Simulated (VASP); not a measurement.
Run report: Al$_{3}$GaN$_{4}$, geometry relaxation (part 3 of 4)

Al$_{3}$GaN$_{4}$ (8 atoms in the cell); Kohn-Sham DFT of a periodic cell, LDA, VASP PAW LDA potentials, recommended, no spin polarisation (VASP 6.6.1); cutoff 300 eV, 4×3×4 k-mesh, Gaussian smearing of 0.02 eV. 

Geometry of the input (Å; fractional positions):
```
-3.1477  0.0000  0.0000
0.0000  5.4520  0.0000
1.5739  -2.7260  -5.0477
Ga 0.7504  0.4170  0.5007
Al 0.2504  0.9170  0.5007
Al 0.0004  0.3337  0.0007
Al 0.5004  0.8337  0.0007
N  0.5596  0.2263  0.1193
N  0.0596  0.7263  0.1193
N  0.8096  0.1430  0.6193
N  0.3096  0.6430  0.6193
```

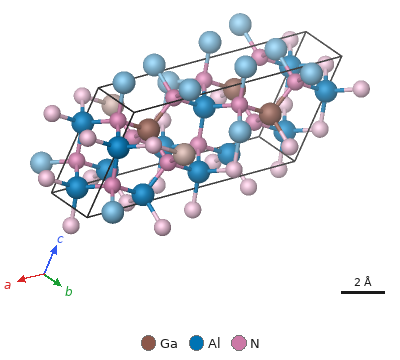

Fig. 1: The structure as given in the input (ball-and-stick view of the cell 2 times as large as that of the calculation, set on its symmetry axes, seen at an oblique angle; neighbours outside the cell are drawn fainter).

Parts of OUTCAR, continued:
```
 -----------------------------------------------------------------------------
  energy-cutoff  :      300.00
  volume of cell :       86.63
      direct lattice vectors                 reciprocal lattice vectors
    -3.147739530  0.000000000  0.000000000    -0.317688294  0.000000000 -0.099055685
     0.000000000  5.452044780  0.000000000     0.000000000  0.183417422 -0.099055685
     1.573869760 -2.726022390 -5.047665870     0.000000000  0.000000000 -0.198111370

 POSITION                                       TOTAL-FORCE (eV/Angst)
 -----------------------------------------------------------------------------------
     -1.57387      0.90867     -2.52743         0.000000     -0.026039      0.110638
      0.00000      3.63470     -2.52743         0.000000      0.051133      0.086779
     -0.00000      1.81735     -0.00360        -0.000000      0.036751     -0.011620
     -1.57387      4.54337     -0.00360        -0.000000     -0.055462     -0.049423
     -1.57387      0.90867     -0.60212         0.000000      0.007149      0.889667
      0.00000      3.63470     -0.60212        -0.000000      0.017656     -0.051768
     -1.57387     -0.90867     -3.12595        -0.000000     -0.885028     -0.330920
     -0.00000      1.81735     -3.12595        -0.000000      0.853841     -0.643354
 -----------------------------------------------------------------------------------
    total drift:                               -0.000086     -0.001443      0.000470

  FREE ENERGIE OF THE ION-ELECTRON SYSTEM (eV)
  ---------------------------------------------------
  free  energy   TOTEN  =       -62.9925088873 eV

  energy  without entropy=      -62.9925088873  energy(sigma->0) =      -62.99250889

--------------------------------------- Ionic step        2  -------------------------------------------

 number of electron      41.9999987 magnetization

------------------------ aborting loop because EDIFF is reached ----------------------------------------

  FORCE on cell =-STRESS in cart. coord.  units (eV):
  Direction    XX          YY          ZZ          XY          YZ          ZX
  --------------------------------------------------------------------------------------
  -------------------------------------------------------------------------------------
  Total       31.1753281     31.0238964     28.8927463     -0.0000000     -0.0142987      0.0000000
  in kB      763.4607725    759.7523224    707.5620301     -0.0000000     -0.3501634      0.0000006
  external PRESSURE =     743.5917084 kB  Pullay stress =       0.0000000 kB

 VOLUME and BASIS-vectors are now :
 -----------------------------------------------------------------------------
  energy-cutoff  :      300.00
  volume of cell :       65.42
      direct lattice vectors                 reciprocal lattice vectors
    -2.864547337 -0.000000000  0.000000000    -0.349095296  0.000024580 -0.108460234
     0.000000000  4.954267119  0.001122770    -0.000000000  0.201870792 -0.108505748
     1.432273664 -2.478173051 -4.610546128    -0.000000000  0.000049160 -0.216920469

 POSITION                                       TOTAL-FORCE (eV/Angst)
 -----------------------------------------------------------------------------------
     -1.43227      0.82405     -2.30322         0.000000     -0.164974      0.187039
      0.00000      3.30457     -2.30371         0.000000      0.200220      0.117434
     -0.00000      1.65303     -0.00342         0.000000      0.092021      0.066624
     -1.43227      4.12612     -0.00453        -0.000000     -0.154102     -0.332908
     -1.43227      0.82591     -0.51053        -0.000000      0.077935     -0.014291
      0.00000      3.30349     -0.55144        -0.000000     -0.011044     -0.072270
     -1.43227     -0.86516     -2.86968         0.000000      0.130304      0.108944
     -0.00000      1.68820     -2.88287        -0.000000     -0.170361     -0.060572
 -----------------------------------------------------------------------------------
    total drift:                               -0.000044      0.000037     -0.000565

  FREE ENERGIE OF THE ION-ELECTRON SYSTEM (eV)
  ---------------------------------------------------
  free  energy   TOTEN  =       -61.2368199205 eV

  energy  without entropy=      -61.2368199205  energy(sigma->0) =      -61.23681992

--------------------------------------- Ionic step        3  -------------------------------------------

 number of electron      41.9999976 magnetization

------------------------ aborting loop because EDIFF is reached ----------------------------------------

  FORCE on cell =-STRESS in cart. coord.  units (eV):
  Direction    XX          YY          ZZ          XY          YZ          ZX
  --------------------------------------------------------------------------------------
  -------------------------------------------------------------------------------------
  Total       -0.3530141     -0.5145815     -0.6479813      0.0000000      0.0053030     -0.0000000
  in kB       -7.2123198    -10.5132548    -13.2387045      0.0000000      0.1083448     -0.0000000
  external PRESSURE =     -10.3214264 kB  Pullay stress =       0.0000000 kB

 VOLUME and BASIS-vectors are now :
 -----------------------------------------------------------------------------
  energy-cutoff  :      300.00
  volume of cell :       78.42
      direct lattice vectors                 reciprocal lattice vectors
    -3.044294807 -0.000000000  0.000000000    -0.328483299  0.000007961 -0.102295736
     0.000000000  5.270216066  0.000410127    -0.000000000  0.189753503 -0.102310477
     1.522147399 -2.635487739 -4.887994340    -0.000000000  0.000015921 -0.204591473

 POSITION                                       TOTAL-FORCE (eV/Angst)
 -----------------------------------------------------------------------------------
     -1.52215      0.87781     -2.44574         0.000000     -0.028964      0.103439
      0.00000      3.51401     -2.44587         0.000000      0.044001      0.029372
     -0.00000      1.75726     -0.00351         0.000000      0.016565      0.027530
     -1.52215      4.39107     -0.00385        -0.000000     -0.043423     -0.080344
     -1.52215      0.87843     -0.57030         0.000000      0.021192      0.728761
      0.00000      3.51368     -0.58351        -0.000000      0.009375     -0.050797
     -1.52215     -0.89105     -3.03174        -0.000000     -0.697341     -0.225609
     -0.00000      1.76850     -3.03597        -0.000000      0.678595     -0.532353
 -----------------------------------------------------------------------------------
    total drift:                               -0.000051      0.000584      0.000010

  FREE ENERGIE OF THE ION-ELECTRON SYSTEM (eV)
  ---------------------------------------------------
  free  energy   TOTEN  =       -63.8052362673 eV

  energy  without entropy=      -63.8052362673  energy(sigma->0) =      -63.80523627

[... ionic steps 4 to 14 ...]

--------------------------------------- Ionic step       15  -------------------------------------------

 number of electron      41.9999980 magnetization

------------------------ aborting loop because EDIFF is reached ----------------------------------------

  FORCE on cell =-STRESS in cart. coord.  units (eV):
  Direction    XX          YY          ZZ          XY          YZ          ZX
  --------------------------------------------------------------------------------------
  -------------------------------------------------------------------------------------
  Total       -0.0124162      0.0237969     -0.0145151     -0.0000000     -0.0139727     -0.0000000
  in kB       -0.2546887      0.4881363     -0.2977425     -0.0000000     -0.2866173     -0.0000000
  external PRESSURE =      -0.0214316 kB  Pullay stress =       0.0000000 kB

 VOLUME and BASIS-vectors are now :
 -----------------------------------------------------------------------------
  energy-cutoff  :      300.00
  volume of cell :       78.11
      direct lattice vectors                 reciprocal lattice vectors
    -3.043872582 -0.000000000  0.000000000    -0.328528864  0.000014172 -0.102455700
     0.000000000  5.258099670  0.000727307    -0.000000000  0.190196953 -0.102481915
     1.521936286 -2.629722517 -4.880521688    -0.000000000  0.000028344 -0.204911401

 POSITION                                       TOTAL-FORCE (eV/Angst)
 -----------------------------------------------------------------------------------
     -1.52194      0.87953     -2.43230         0.000000     -0.001518      0.002839
      0.00000      3.50414     -2.44513         0.000000     -0.000834      0.001940
     -1.52194     -0.87268     -4.87269         0.000000      0.004752      0.002452
     -1.52194      4.37520     -0.01934        -0.000000      0.002684     -0.000942
     -1.52194      0.88235     -0.53867        -0.000000     -0.004531     -0.002755
      0.00000      3.50270     -0.59097        -0.000000     -0.004696     -0.001275
     -1.52194     -0.90852     -3.02465        -0.000000      0.003835     -0.000139
     -0.00000      1.78019     -3.05739        -0.000000      0.000309     -0.002120
 -----------------------------------------------------------------------------------
    total drift:                               -0.000024      0.000367     -0.000718

  FREE ENERGIE OF THE ION-ELECTRON SYSTEM (eV)
  ---------------------------------------------------
  free  energy   TOTEN  =       -63.8377999564 eV

  energy  without entropy=      -63.8377999564  energy(sigma->0) =      -63.83779996

--------------------------------------- Ionic step       16  -------------------------------------------

 number of electron      41.9999980 magnetization

------------------------ aborting loop because EDIFF is reached ----------------------------------------

  FORCE on cell =-STRESS in cart. coord.  units (eV):
  Direction    XX          YY          ZZ          XY          YZ          ZX
  --------------------------------------------------------------------------------------
  -------------------------------------------------------------------------------------
  Total       -0.0036902      0.0251841     -0.0254893     -0.0000000     -0.0127913     -0.0000000
  in kB       -0.0756960      0.5165931     -0.5228527     -0.0000000     -0.2623828     -0.0000000
  external PRESSURE =      -0.0273185 kB  Pullay stress =       0.0000000 kB

 VOLUME and BASIS-vectors are now :
 -----------------------------------------------------------------------------
  energy-cutoff  :      300.00
  volume of cell :       78.11
      direct lattice vectors                 reciprocal lattice vectors
    -3.043764886 -0.000000000  0.000000000    -0.328540488  0.000012553 -0.102453468
     0.000000000  5.258169213  0.000644232    -0.000000000  0.190192818 -0.102476678
     1.521882438 -2.629680180 -4.880586430    -0.000000000  0.000025105 -0.204906938

 POSITION                                       TOTAL-FORCE (eV/Angst)
 -----------------------------------------------------------------------------------
     -1.52188      0.87960     -2.43237         0.000000     -0.001597      0.004017
      0.00000      3.50421     -2.44535         0.000000     -0.001318      0.005395
     -1.52188     -0.87251     -4.87271         0.000000      0.002232      0.001435
     -1.52188      4.37525     -0.01949         0.000000      0.003525      0.000939
     -1.52188      0.88233     -0.53869        -0.000000     -0.003400     -0.002619
      0.00000      3.50270     -0.59096        -0.000000     -0.004341     -0.004544
     -1.52188     -0.90847     -3.02465        -0.000000      0.004404     -0.000871
     -0.00000      1.78025     -3.05748        -0.000000      0.000495     -0.003752
 -----------------------------------------------------------------------------------
    total drift:                               -0.000024      0.000314      0.000105

  FREE ENERGIE OF THE ION-ELECTRON SYSTEM (eV)
  ---------------------------------------------------
  free  energy   TOTEN  =       -63.8378008178 eV

  energy  without entropy=      -63.8378008178  energy(sigma->0) =      -63.83780082

--------------------------------------- Ionic step       17  -------------------------------------------

 number of electron      41.9999980 magnetization

 Free energy of the ion-electron system (eV)
  ---------------------------------------------------
  ext. energy  EPLUGINS =         0.00000000
  ---------------------------------------------------
  free energy    TOTEN  =       -63.83780723 eV

  energy without entropy =      -63.83780723  energy(sigma->0) =      -63.83780723

 E-fermi :   6.7498     XC(G=0): -11.9047

 val. band max:        6.6590386470   @ k =   0.0000   0.0000   0.0000
 cond. band min:      10.8460876580   @ k =   0.0000   0.0000   0.0000
 fundamental gap:      4.1870490110
 Fermi energy:         6.7497513266

 k-point     1 :       0.0000    0.0000    0.0000
  band No.  band energies     occupation
      1      -9.3211      2.00000
      2      -7.6977      2.00000
      3      -7.4976      2.00000
      4      -6.5866      2.00000
      5      -6.3376      2.00000
      6      -6.2371      2.00000
      7      -6.1104      2.00000
      8      -5.3775      2.00000
      9      -5.2447      2.00000
     10      -0.3432      2.00000
     11       0.2516      2.00000
     12       0.5894      2.00000
     13       4.8062      2.00000
     14       4.8651      2.00000
     15       4.9205      2.00000
     16       5.1228      2.00000
     17       5.5780      2.00000
     18       5.6017      2.00000
     19       6.4917      2.00000
     20       6.5295      2.00000
     21       6.6590      2.00000
     22      10.8461      0.00000
     23      11.7810      0.00000
     24      12.0891      0.00000
     25      13.2237      0.00000
     26      15.6652      0.00000

 k-point     2 :       0.2500    0.0000    0.0000
  band No.  band energies     occupation
      1      -8.6755      2.00000
      2      -7.6174      2.00000
      3      -7.3759      2.00000
      4      -6.5505      2.00000
      5      -6.2070      2.00000
      6      -6.1850      2.00000
      7      -6.1072      2.00000
      8      -5.3030      2.00000
      9      -4.9365      2.00000
     10       0.4512      2.00000
     11       1.0144      2.00000
     12       1.3177      2.00000
     13       2.2744      2.00000
     14       3.1175      2.00000
     15       3.6695      2.00000
     16       3.9244      2.00000
     17       5.0814      2.00000
     18       5.1899      2.00000
     19       5.5321      2.00000
     20       5.9634      2.00000
     21       6.2546      2.00000
     22      12.6960      0.00000
     23      13.0853      0.00000
     24      14.1956      0.00000
     25      14.7220      0.00000
     26      15.0168      0.00000
```

(Continued in part 4 of 4.)

Run time: the LDA cell relaxation behind this (8 atoms in its input) took 61 s of wall time on 2 MPI ranks of Intel Xeon 6975P-C (Granite Rapids). Launch command: `mpirun -np 2 vasp_std > vasp.out`. The host was shared with other jobs, which can slow a run.

Checking the settings:

A setting needs another look in the VASP run above. ENCUT = 300 eV lies below the default cutoff (ENMAX) of the N potential. An incomplete basis shows most in the stress, where it acts as a false pressure (Pulay stress), and so also in a relaxed cell. The usual choice for stresses is about 1.3 times the largest ENMAX.

The run was repeated with this line in the INCAR, and nothing else changed:

```
ENCUT = 520
```

|  | first run | second run |
| --- | --- | --- |
| relaxed volume per atom (Å³) | 9.76 | 10.47 |
| relaxed length of the first cell vector (Å) | 3.044 | 3.111 |
| relaxed length of the second cell vector (Å) | 5.259 | 5.375 |
| relaxed length of the third cell vector (Å) | 5.749 | 5.890 |
| gap on the k mesh (eV) | 4.19 | 3.70 |

With the change the relaxed volume per atom grows by 0.71 Å³ (7.3 %) and the gap falls by 0.49 eV. As far as this setting goes, the second run's values are the better ones. The other settings and the input cell are as before, and weren't tested. The table's cell vectors are those of the input file, which needn't be the axes named or drawn above.

Both runs used VASP 6.6.1, the later one in a build with local bug fixes that don't change this comparison. The second took 190 s on one core of an Intel Xeon 6975P-C, on a shared host.
